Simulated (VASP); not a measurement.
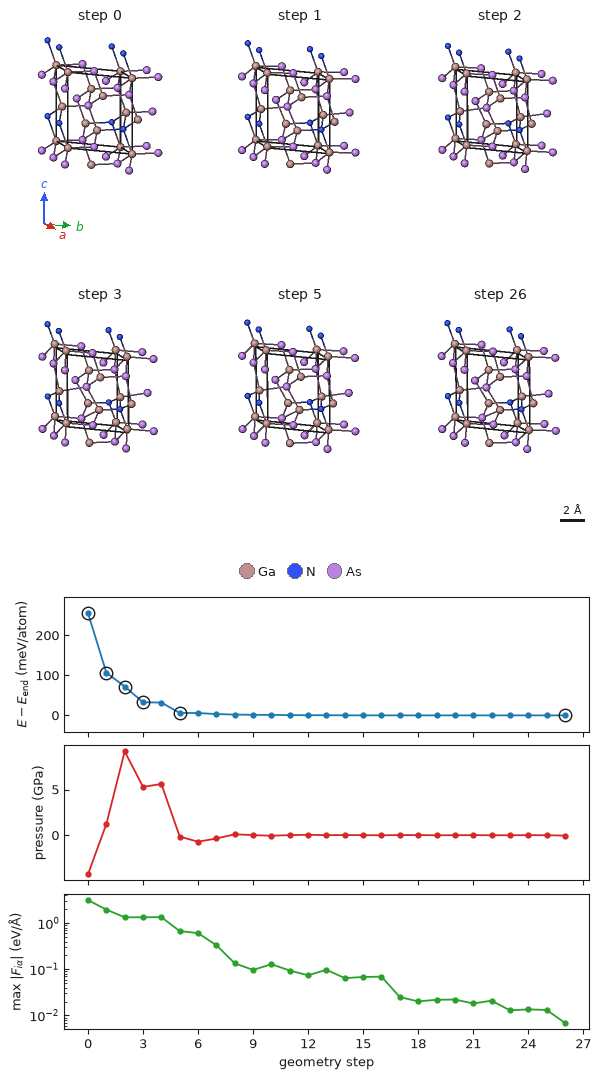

Frames of a relaxation of a crystal of Ga4As3N (a generated structure, set up in Cm), marked on the history of the run. Style: ball-and-stick. Shown: the cell of the calculation, slightly off an axis.

The run lets cell and atoms move.

Level of theory: VASP 6.6.1, Kohn-Sham DFT of a periodic cell, LDA, VASP PAW LDA potentials, recommended.

The input:
```
  PREC = Accurate
  ENCUT = 300
  EDIFF = 1E-6
  ISMEAR = 0
  SIGMA = 0.02
  LREAL = False
  LASPH = True
  NELM = 80
  ALGO = Fast
  ISIF = 3
  LWAVE = False
  LCHARG = False
  IBRION = 2
  NSW = 60
  EDIFFG = -0.01
  KPAR = 2
```

Command:
```bash
cat potpaw_LDA.64/Ga_d/POTCAR potpaw_LDA.64/N/POTCAR potpaw_LDA.64/As/POTCAR > POTCAR
mpirun -np 2 vasp_std > vasp.out
```

Describe the path.

The largest move relative to the cell is that of a Ga atom, 0.38 Å roughly along [1 2 0]. By element the largest moves are Ga 0.38 Å, As 0.14 Å, N 0.03 Å. The drawn cell changes as follows: a 3.846 → 3.776 Å (−1.8 %), b 6.662 → 6.480 Å (−2.7 %), c 6.662 → 6.415 Å (−3.7 %), α 99.6° → 100.3°, γ 106.8° → 106.9°; the volume changes by −8.3 %. Some distances before and after: Ga–N 2.355 → 1.926 Å, Ga–N 2.355 → 1.963 Å, Ga–N 2.355 → 2.121 Å, As–Ga 2.355 → 2.486 Å. Bond angles that change, for instance: N–Ga–N 109.5° → 125.7°, Ga–N–Ga 109.5° → 125.7°, As–Ga–As 109.5° → 95.4°. The space group stays Cm (No. 8). The energy falls by 256 meV per atom in 26 geometry steps. Largest force component: 3.2 eV/Å at the start, 0.0069 eV/Å at the end. Pressure: −4.25 GPa at the start and −0.03 GPa at the end. From step 0 to 1: a Ga atom moves most (0.15 Å), volume −7.5 %, energy −149 meV per atom. From step 1 to 2: a Ga atom moves most (0.14 Å), volume −7.2 %, energy −34.6 meV per atom. From step 2 to 3: a Ga atom moves most (0.12 Å), volume +2.6 %, energy −39.4 meV per atom. From step 3 to 5: a Ga atom moves most (0.04 Å), volume +4.3 %, energy −26.7 meV per atom. From step 5 to 26: a Ga atom moves most (0.07 Å), volume −0.3 %, energy −6.1 meV per atom.

Run time: the LDA cell relaxation behind this (8 atoms in its input) took 4.1 min of wall time on 2 MPI ranks of Intel Xeon Platinum 8488C (Sapphire Rapids). The host was shared, so the time is rough.

A closer look at the VASP input:

There is a fault in the input of the VASP run above. ENCUT = 300 eV lies below the default cutoff (ENMAX) of the N potential. An incomplete basis shows most in the stress, where it acts as a false pressure (Pulay stress), and so also in a relaxed cell. The usual choice for stresses is about 1.3 times the largest ENMAX.

The run was repeated with this line in the INCAR, and nothing else changed:

```
ENCUT = 520
```

|  | first run | second run |
| --- | --- | --- |
| relaxed volume per atom (Å³) | 18.44 | 18.90 |
| relaxed length of the first cell vector (Å) | 3.776 | 3.808 |
| relaxed length of the second cell vector (Å) | 6.480 | 6.530 |
| relaxed length of the third cell vector (Å) | 6.415 | 6.470 |

With the change the relaxed volume per atom grows by 0.46 Å³ (2.5 %). As far as this setting goes, the second run's values are the better ones. The other settings and the input cell are as before, and weren't tested. The table's cell vectors are those of the input file, which needn't be the axes named or drawn above.

Both runs used VASP 6.6.1, the later one in a build with local bug fixes that don't change this comparison. The second took 16 min on one core of an Intel Xeon 6975P-C, on a shared host.
